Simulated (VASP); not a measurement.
## Geometry relaxation, with input and output: SbW2 (part 1 of 2)

System: SbW2 (3 atoms in the cell).
Method: Kohn-Sham DFT of a periodic cell, BLYP, VASP PAW PBE potentials, recommended, no spin polarisation (VASP 6.6.1).

The structure was built on a prototype by a generator; it need not be a known phase. It belongs to a series of runs on one base structure; here: xc = BLYP.

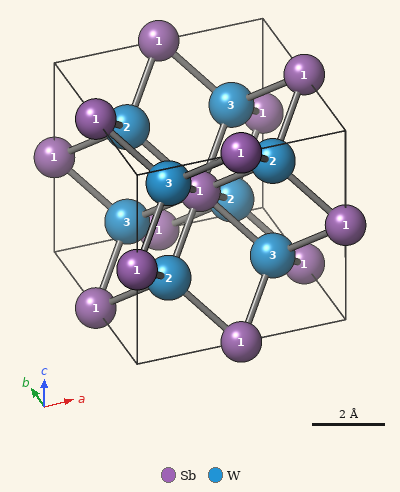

The starting structure (ball-and-stick view of the cell 4 times as large as that of the calculation, set on its symmetry axes, seen at an oblique angle; atoms are numbered from 1 in the order of the input).

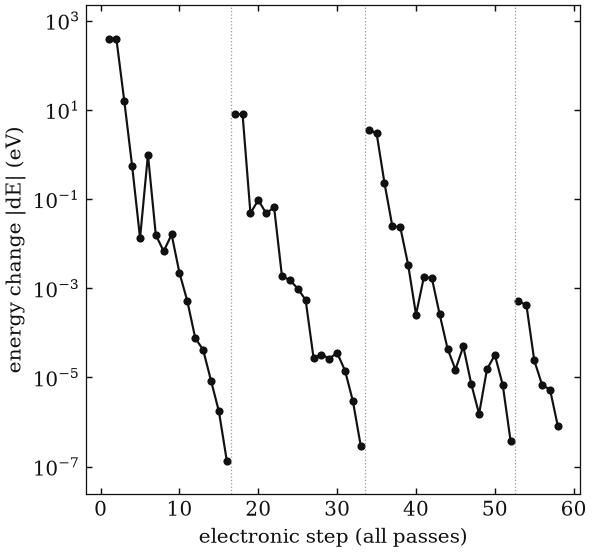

Convergence of the self-consistent field: energy change |dE| against the electronic step. Each stretch between dotted lines is the SCF of one geometry step of a relaxation. The 4 ionic steps take 6 to 19 electronic steps each. The density is held fixed in the first few steps, and dE rises again when its update begins.

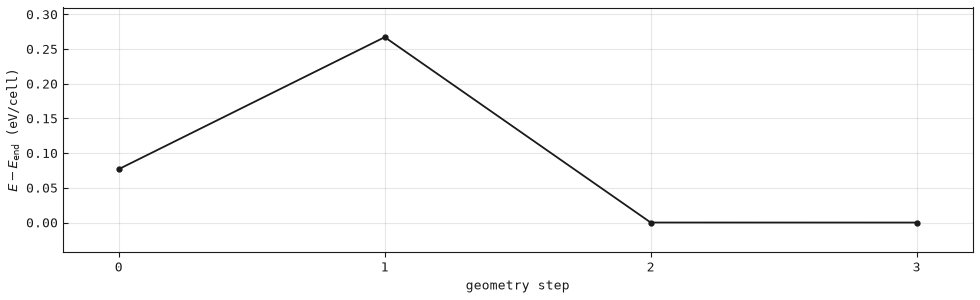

Progress of the relaxation, step by step (steps are counted from 0).

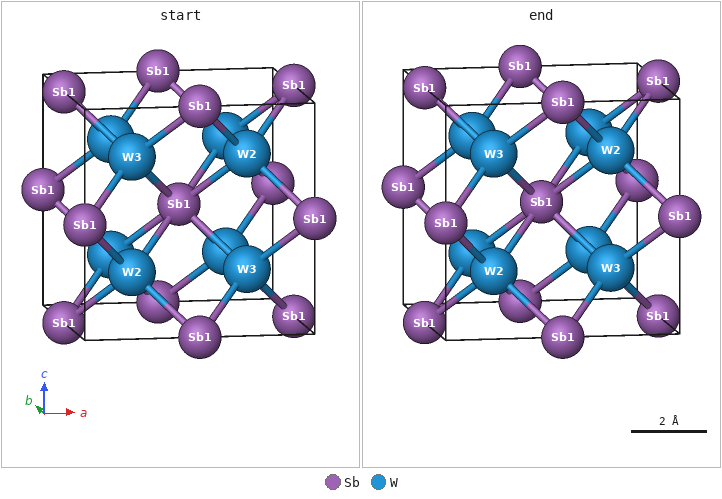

Before (left) and after (right) the relaxation, at one scale (ball-and-stick view of the cell 4 times as large as that of the calculation, set on its symmetry axes, seen slightly off an axis). Over 3 geometry steps the energy falls by 77.0 meV per cell of the calculation. All forces vanish by symmetry, so only the cell relaxes. The atoms keep their places relative to the cell (all moves are under 0.005 Å). The drawn cell changes as follows: a = b = c 6.266 → 6.371 Å (+1.7 %); the volume changes by +5.1 %. Distances before and after: Sb1–W2 2.713 → 2.759 Å. The space group stays Fm-3m (No. 225). (Atoms are counted from 1 in the order of the input.)

The input and output of the run follow.

### INCAR
```
SYSTEM = SbW2
  PREC = Accurate
  ENCUT = 600
  EDIFF = 1E-6
  ISMEAR = -1
  SIGMA = 0.05
  LREAL = .False.
  LASPH = .True.
  NELM = 100
  ALGO = Fast
  ISIF = 3
  LWAVE = .False.
  LCHARG = .False.
  GGA = B5
  ALDAX = 1.0
  AGGAX = 1.0
  AGGAC = 1.0
  ALDAC = 0.0
  IBRION = 2
  NSW = 60
  EDIFFG = -0.02
```

### KPOINTS
```
regular mesh
0
Gamma
  7 7 7
  0 0 0
```

### POSCAR
```
SbW2
1.0
    0.0000000000      3.1330100000      3.1330100000
    3.1330100000      0.0000000000      3.1330100000
    3.1330100000      3.1330100000      0.0000000000
Sb W
1 2
Direct
    0.5000000000      0.5000000000      0.5000000000
    0.2500000000      0.2500000000      0.2500000000
    0.7500000000      0.7500000000      0.7500000000
```

Launched with:
```bash
cat potpaw_PBE.64/Sb/POTCAR potpaw_PBE.64/W_sv/POTCAR > POTCAR
mpirun -np 1 vasp_std > vasp.out
```

### OSZICAR
```
N       E                     dE             d eps       ncg     rms          rms(c)
DAV:   1     0.379536623851E+03    0.37954E+03   -0.20462E+04   832   0.186E+03
DAV:   2    -0.636042932754E+01   -0.38590E+03   -0.37943E+03   896   0.517E+02
DAV:   3    -0.220983049254E+02   -0.15738E+02   -0.14811E+02   996   0.973E+01
DAV:   4    -0.226392304521E+02   -0.54093E+00   -0.52554E+00  1112   0.167E+01
DAV:   5    -0.226524734009E+02   -0.13243E-01   -0.13196E-01  1032   0.198E+00    0.207E+01
RMM:   6    -0.216584827035E+02    0.99399E+00   -0.29572E+00   800   0.114E+01    0.817E+00
RMM:   7    -0.216740332956E+02   -0.15551E-01   -0.19544E+00   848   0.750E+00    0.131E+00
RMM:   8    -0.216672917239E+02    0.67416E-02   -0.50508E-01   803   0.483E+00    0.218E+00
RMM:   9    -0.216512456868E+02    0.16046E-01   -0.88422E-02   863   0.207E+00    0.132E-01
RMM:  10    -0.216534491133E+02   -0.22034E-02   -0.27974E-02   930   0.886E-01    0.262E-01
RMM:  11    -0.216529353803E+02    0.51373E-03   -0.40845E-03   857   0.459E-01    0.119E-01
RMM:  12    -0.216528590309E+02    0.76349E-04   -0.19484E-03   912   0.280E-01    0.131E-02
RMM:  13    -0.216529007423E+02   -0.41711E-04   -0.47909E-04  1080   0.130E-01    0.875E-03
RMM:  14    -0.216529092388E+02   -0.84965E-05   -0.98455E-05   929   0.511E-02    0.226E-02
RMM:  15    -0.216529075034E+02    0.17354E-05   -0.22555E-05   774   0.216E-02    0.111E-02
RMM:  16    -0.216529076404E+02   -0.13702E-06   -0.60442E-06   637   0.109E-02
   1 F= -.21652908E+02 E0= -.21634682E+02  d E =-.216529E+02
       N       E                     dE             d eps       ncg     rms          rms(c)
DAV:   1    -0.295506576985E+02   -0.78978E+01   -0.19690E+02   908   0.164E+02    0.190E+01
RMM:   2    -0.215241277099E+02    0.80265E+01   -0.25934E+01   808   0.390E+01    0.625E+00
RMM:   3    -0.215722338209E+02   -0.48106E-01   -0.11252E+01   946   0.194E+01    0.394E+00
RMM:   4    -0.214770689466E+02    0.95165E-01   -0.99559E-01   863   0.624E+00    0.168E+00
RMM:   5    -0.215245741630E+02   -0.47505E-01   -0.14880E+00   916   0.553E+00    0.162E+00
RMM:   6    -0.214588996594E+02    0.65675E-01   -0.23853E-01   842   0.363E+00    0.548E-01
RMM:   7    -0.214607512225E+02   -0.18516E-02   -0.11411E-01   903   0.199E+00    0.225E-01
RMM:   8    -0.214622756617E+02   -0.15244E-02   -0.18904E-02   978   0.921E-01    0.939E-02
RMM:   9    -0.214632622509E+02   -0.98659E-03   -0.76768E-03   992   0.593E-01    0.198E-01
RMM:  10    -0.214627163634E+02    0.54589E-03   -0.20488E-03   850   0.351E-01    0.918E-02
RMM:  11    -0.214627443880E+02   -0.28025E-04   -0.38507E-03   941   0.332E-01    0.855E-02
RMM:  12    -0.214627117794E+02    0.32609E-04   -0.40684E-04  1031   0.150E-01    0.579E-02
RMM:  13    -0.214627383859E+02   -0.26607E-04   -0.13664E-04   895   0.410E-02    0.742E-02
RMM:  14    -0.214627028233E+02    0.35563E-04   -0.75256E-05   823   0.373E-02    0.527E-02
RMM:  15    -0.214626886405E+02    0.14183E-04   -0.12188E-04   965   0.393E-02    0.195E-02
RMM:  16    -0.214626915692E+02   -0.29287E-05   -0.15027E-05   762   0.134E-02    0.186E-02
RMM:  17    -0.214626918561E+02   -0.28690E-06   -0.61471E-06   564   0.643E-03
   2 F= -.21462692E+02 E0= -.21439335E+02  d E =0.190216E+00
       N       E                     dE             d eps       ncg     rms          rms(c)
DAV:   1    -0.249624139001E+02   -0.34997E+01   -0.77334E+01   856   0.944E+01    0.185E+01
RMM:   2    -0.219550520632E+02    0.30074E+01   -0.83323E+00   808   0.236E+01    0.393E+00
RMM:   3    -0.217254673312E+02    0.22958E+00   -0.39238E+00   856   0.134E+01    0.468E+00
RMM:   4    -0.217499836297E+02   -0.24516E-01   -0.56199E-01   822   0.526E+00    0.169E+00
RMM:   5    -0.217263693396E+02    0.23614E-01   -0.22095E-01   881   0.357E+00    0.486E-01
RMM:   6    -0.217297504527E+02   -0.33811E-02   -0.49599E-02  1030   0.151E+00    0.181E-01
RMM:   7    -0.217300074270E+02   -0.25697E-03   -0.48760E-03   977   0.574E-01    0.144E-01
RMM:   8    -0.217317828080E+02   -0.17754E-02   -0.12155E-02   878   0.744E-01    0.396E-01
RMM:   9    -0.217300651510E+02    0.17177E-02   -0.28289E-03   802   0.399E-01    0.173E-01
RMM:  10    -0.217298047851E+02    0.26037E-03   -0.21679E-03   830   0.279E-01    0.591E-02
RMM:  11    -0.217298492580E+02   -0.44473E-04   -0.37034E-04  1080   0.118E-01    0.700E-02
RMM:  12    -0.217298342373E+02    0.15021E-04   -0.15962E-04   880   0.824E-02    0.671E-02
RMM:  13    -0.217298838397E+02   -0.49602E-04   -0.36848E-04  1043   0.931E-02    0.665E-02
RMM:  14    -0.217298911031E+02   -0.72634E-05   -0.36204E-05   941   0.326E-02    0.778E-02
RMM:  15    -0.217298895792E+02    0.15239E-05   -0.49788E-06   626   0.131E-02    0.762E-02
RMM:  16    -0.217298743679E+02    0.15211E-04   -0.59170E-06   664   0.139E-02    0.687E-02
RMM:  17    -0.217298423856E+02    0.31982E-04   -0.76533E-05  1038   0.349E-02    0.265E-02
RMM:  18    -0.217298355623E+02    0.68234E-05   -0.31366E-05   911   0.239E-02    0.862E-03
RMM:  19    -0.217298351878E+02    0.37447E-06   -0.28879E-06   544   0.783E-03
   3 F= -.21729835E+02 E0= -.21709920E+02  d E =-.769275E-01
       N       E                     dE             d eps       ncg     rms          rms(c)
DAV:   1    -0.217303416906E+02   -0.50613E-03   -0.10965E-02   880   0.117E+00    0.200E-01
RMM:   2    -0.217299158957E+02    0.42579E-03   -0.12259E-03   807   0.279E-01    0.448E-02
RMM:   3    -0.217298917808E+02    0.24115E-04   -0.55846E-04   870   0.156E-01    0.482E-02
RMM:   4    -0.217298985468E+02   -0.67660E-05   -0.10103E-04   821   0.675E-02    0.265E-02
RMM:   5    -0.217298931950E+02    0.53517E-05   -0.39127E-05   860   0.477E-02    0.237E-03
RMM:   6    -0.217298939922E+02   -0.79715E-06   -0.93443E-06   729   0.191E-02
   4 F= -.21729894E+02 E0= -.21710017E+02  d E =-.769864E-01
```

### Parts of OUTCAR
```
SYSTEM = SbW2
   PREC = Accurate
   ENCUT = 600
   EDIFF = 1E-6
   ISMEAR = -1
   LREAL = .False.
   LASPH = .True.
   NELM = 100
   ISIF = 3
   GGA = B5
   IBRION = 2
   NSW = 60
   EDIFFG = -0.02

 ion  position               nearest neighbor table
   1  0.500  0.500  0.500-   2 2.71   2 2.71   2 2.71   3 2.71   3 2.71   3 2.71   3 2.71   2 2.71

   2  0.250  0.250  0.250-   1 2.71   1 2.71   1 2.71   1 2.71   3 3.13   3 3.13   3 3.13   3 3.13
                             3 3.13   3 3.13
   3  0.750  0.750  0.750-   1 2.71   1 2.71   1 2.71   1 2.71   2 3.13   2 3.13   2 3.13   2 3.13
                             2 3.13   2 3.13

  LATTYP: Found a face centered cubic cell.
 ALAT       =     6.2660200000

  Lattice vectors:

 A1 = (   0.0000000000,   3.1330100000,   3.1330100000)
 A2 = (   3.1330100000,   0.0000000000,   3.1330100000)
 A3 = (   3.1330100000,   3.1330100000,   0.0000000000)

Analysis of symmetry for initial positions (statically):
=====================================================================
 Subroutine PRICEL returns:
 Original cell was already a primitive cell.

 Routine SETGRP: Setting up the symmetry group for a
 face centered cubic supercell.

 Subroutine GETGRP returns: Found 48 space group operations
 (whereof 48 operations were pure point group operations)
 out of a pool of 48 trial point group operations.

The static configuration has the point symmetry O_h .

Analysis of symmetry for dynamics (positions and initial velocities):
=====================================================================
 Subroutine PRICEL returns:
 Original cell was already a primitive cell.

 Routine SETGRP: Setting up the symmetry group for a
 face centered cubic supercell.

 Subroutine GETGRP returns: Found 48 space group operations
 (whereof 48 operations were pure point group operations)
 out of a pool of 48 trial point group operations.

The dynamic configuration has the point symmetry O_h .

 Subroutine INISYM returns: Found 48 space group operations
 (whereof 48 operations are pure point group operations),
 and found     1 'primitive' translations

----------------------------------------------------------------------------------------

                                     Primitive cell

  volume of cell :      61.5057

  direct lattice vectors                    reciprocal lattice vectors
     0.000000000  3.133010000  3.133010000    -0.159590937  0.159590937  0.159590937
     3.133010000  0.000000000  3.133010000     0.159590937 -0.159590937  0.159590937
     3.133010000  3.133010000  0.000000000     0.159590937  0.159590937 -0.159590937

  length of vectors
     4.430745233  4.430745233  4.430745233     0.276419610  0.276419610  0.276419610

  position of ions in fractional coordinates (direct lattice)
     0.500000000  0.500000000  0.500000000
     0.250000000  0.250000000  0.250000000
     0.750000000  0.750000000  0.750000000

  ion indices of the primitive-cell ions
   primitive index   ion index
                 1           1
                 2           2
                 3           3

----------------------------------------------------------------------------------------

 KPOINTS: regular mesh

Automatic generation of k-mesh.
 Grid dimensions read from file:
 generate k-points for:    7    7    7

 Generating k-lattice:

  Cartesian coordinates                     Fractional coordinates (reciprocal lattice)
    -0.022798705  0.022798705  0.022798705     0.142857143  0.000000000  0.000000000
     0.022798705 -0.022798705  0.022798705     0.000000000  0.142857143  0.000000000
     0.022798705  0.022798705 -0.022798705     0.000000000  0.000000000  0.142857143

  Length of vectors
     0.039488516  0.039488516  0.039488516

  Shift w.r.t. Gamma in fractional coordinates (k-lattice)
     0.000000000  0.000000000  0.000000000

 Subroutine IBZKPT returns following result:
 ===========================================

 Found     20 irreducible k-points:

 Following reciprocal coordinates:
            Coordinates               Weight
  0.000000  0.000000  0.000000      1.000000
  0.142857  0.000000  0.000000      8.000000
  0.285714  0.000000  0.000000      8.000000
  0.428571  0.000000  0.000000      8.000000
  0.142857  0.142857  0.000000      6.000000
  0.285714  0.142857  0.000000     24.000000
  0.428571  0.142857  0.000000     24.000000
 -0.428571  0.142857  0.000000     24.000000
 -0.285714  0.142857  0.000000     24.000000
 -0.142857  0.142857  0.000000     12.000000
  0.285714  0.285714  0.000000      6.000000
  0.428571  0.285714  0.000000     24.000000
 -0.428571  0.285714  0.000000     24.000000
 -0.285714  0.285714  0.000000     12.000000
  0.428571  0.428571  0.000000      6.000000
 -0.428571  0.428571  0.000000     12.000000
  0.428571  0.285714  0.142857     24.000000
 -0.428571  0.285714  0.142857     48.000000
 -0.428571  0.428571  0.142857     24.000000
 -0.285714  0.428571  0.142857     24.000000
   k-points           NKPTS =     20   k-points in BZ     NKDIM =     20   number of bands    NBANDS=     20
   number of dos      NEDOS =    301   number of ions     NIONS =      3
   total plane-waves  NPLWV =  46656
   dimension x,y,z NGX =    36 NGY =   36 NGZ =   36
   dimension x,y,z NGXF=    72 NGYF=   72 NGZF=   72
   ions per type =               1   2
   NGX,Y,Z   is equivalent  to a cutoff of  13.51, 13.51, 13.51 a.u.
   NGXF,Y,Z  is equivalent  to a cutoff of  27.02, 27.02, 27.02 a.u.
 SYSTEM =  SbW2
   PREC   = accura    normal or accurate (medium, high low for compatibility)
   ISTART =      0    job   : 0-new  1-cont  2-samecut
   ICHARG =      2    charge: 1-file 2-atom 10-const
   ISPIN  =      1    spin polarized calculation?
   LNONCOLLINEAR =      F non collinear calculations
   LSORBIT =      F    spin-orbit coupling
   LASPH  =      T    aspherical Exc in radial PAW
   ENCUT  =  600.0 eV  44.10 Ry    6.64 a.u.   8.85  8.85  8.85*2*pi/ulx,y,z
   NELM   =    100;   NELMIN=  2; NELMDL= -5     # of ELM steps
   EDIFF  = 0.1E-05   stopping-criterion for ELM
   LREAL  =      F    real-space projection
   EDIFFG = -.2E-01   stopping-criterion for IOM
   NSW    =     60    number of steps for IOM
   IBRION =      2    ionic relax: 0-MD 1-quasi-New 2-CG
   NFREE  =      1    steps in history (QN), initial steepest desc. (CG)
   ISIF   =      3    stress and relaxation
   ISYM   =      2    0-nonsym 1-usesym 2-fastsym
   POTIM  = 0.5000    time-step for ionic-motion
   TEBEG  =    0.0;   TEEND  =   0.0 temperature during run
   PSTRESS=    0.0 pullay stress
   NELECT =      33.0000    total number of electrons
   NUPDOWN=      -1.0000    fix difference up-down
   EMIN   =  10.00;   EMAX   =-10.00  energy-range for DOS
   EFERMI =   0.00;   METHOD = LEGACY
   ISMEAR =    -1;   SIGMA  =   0.05  broadening in eV -4-tet -1-fermi 0-gaus
   EFERMI_NEDOS =   21; number of points for ismear=-14 and -15
   IALGO  =     68    algorithm
   IMIX   =      4    mixing-type and parameters
     AMIX     =   0.40;   BMIX     =  1.00
     AMIX_MAG =   1.60;   BMIX_MAG =  1.00
  volume/ion in A,a.u.               =      20.50       138.35
  Fermi-wavevector in a.u.,A,eV,Ry     =   1.330274  2.513853 24.077255  1.769628
  Thomas-Fermi vector in A             =   2.459373
   LORBIT       =      0    0 simple, 1 ext, 2 COOP (PROOUT), +10 PAW based schemes
   GGA     = B5    functional components
   LHFCALC =     F    Hartree Fock is set to
   AEXX    =    0.0000 exact exchange contribution
   IVDW    =     0    specifies the selected vdW correction
   LEPSILON=     F    determine dielectric tensor
   LRPA    =     F    only Hartree local field effects (RPA)
 conjugate gradient relaxation of ions
 non-spin polarized calculation
 RMM-DIIS sequential band-by-band and
  energy-cutoff  :      600.00
  volume of cell :       61.51
 maximum number of plane-waves:      2085
   NGX = 17   NGY = 17   NGZ = 17

--------------------------------------- Ionic step        1  -------------------------------------------

 number of electron      33.0000001 magnetization
```

(Continued in part 2 of 2.)

Time and hardware: the BLYP cell relaxation behind this (3 atoms in its input) took 1.8 min on one MPI rank of Intel Xeon 6975P-C (Granite Rapids). The host was shared with other jobs.

Checking the settings:

The output of the VASP run above holds a warning:

```
Your highest band is occupied at some k-points! Unless you are
performing a calculation for an insulator or semiconductor, without
unoccupied bands, you have included TOO FEW BANDS!! Please increase
the parameter NBANDS in file INCAR to ensure that the highest band
is unoccupied at all k-points. It is always recommended to include
a few unoccupied bands to accelerate the convergence of
molecular-dynamics runs (even for insulators or semiconductors),
since the presence of unoccupied bands improves wavefunction
prediction and helps to suppress 'band-crossings'.
```

With 20 bands the highest one wasn't always empty. A run without an empty band can't tell whether further states should be occupied, and if they should, its results are off.

So the calculation was run again with this line in the INCAR, all else as before:

```
NBANDS = 28
```

The warning no longer appears.

|  | first run | second run |
| --- | --- | --- |
| energy per atom, σ → 0 (eV) | -7.2367 | -7.2367 |

Here the values hardly move, which could only be known by checking.

Both runs used VASP 6.6.1, the later one in a build with local bug fixes that don't change this comparison. The second took 119 s on one core of an Intel Xeon 6975P-C, on a shared host.
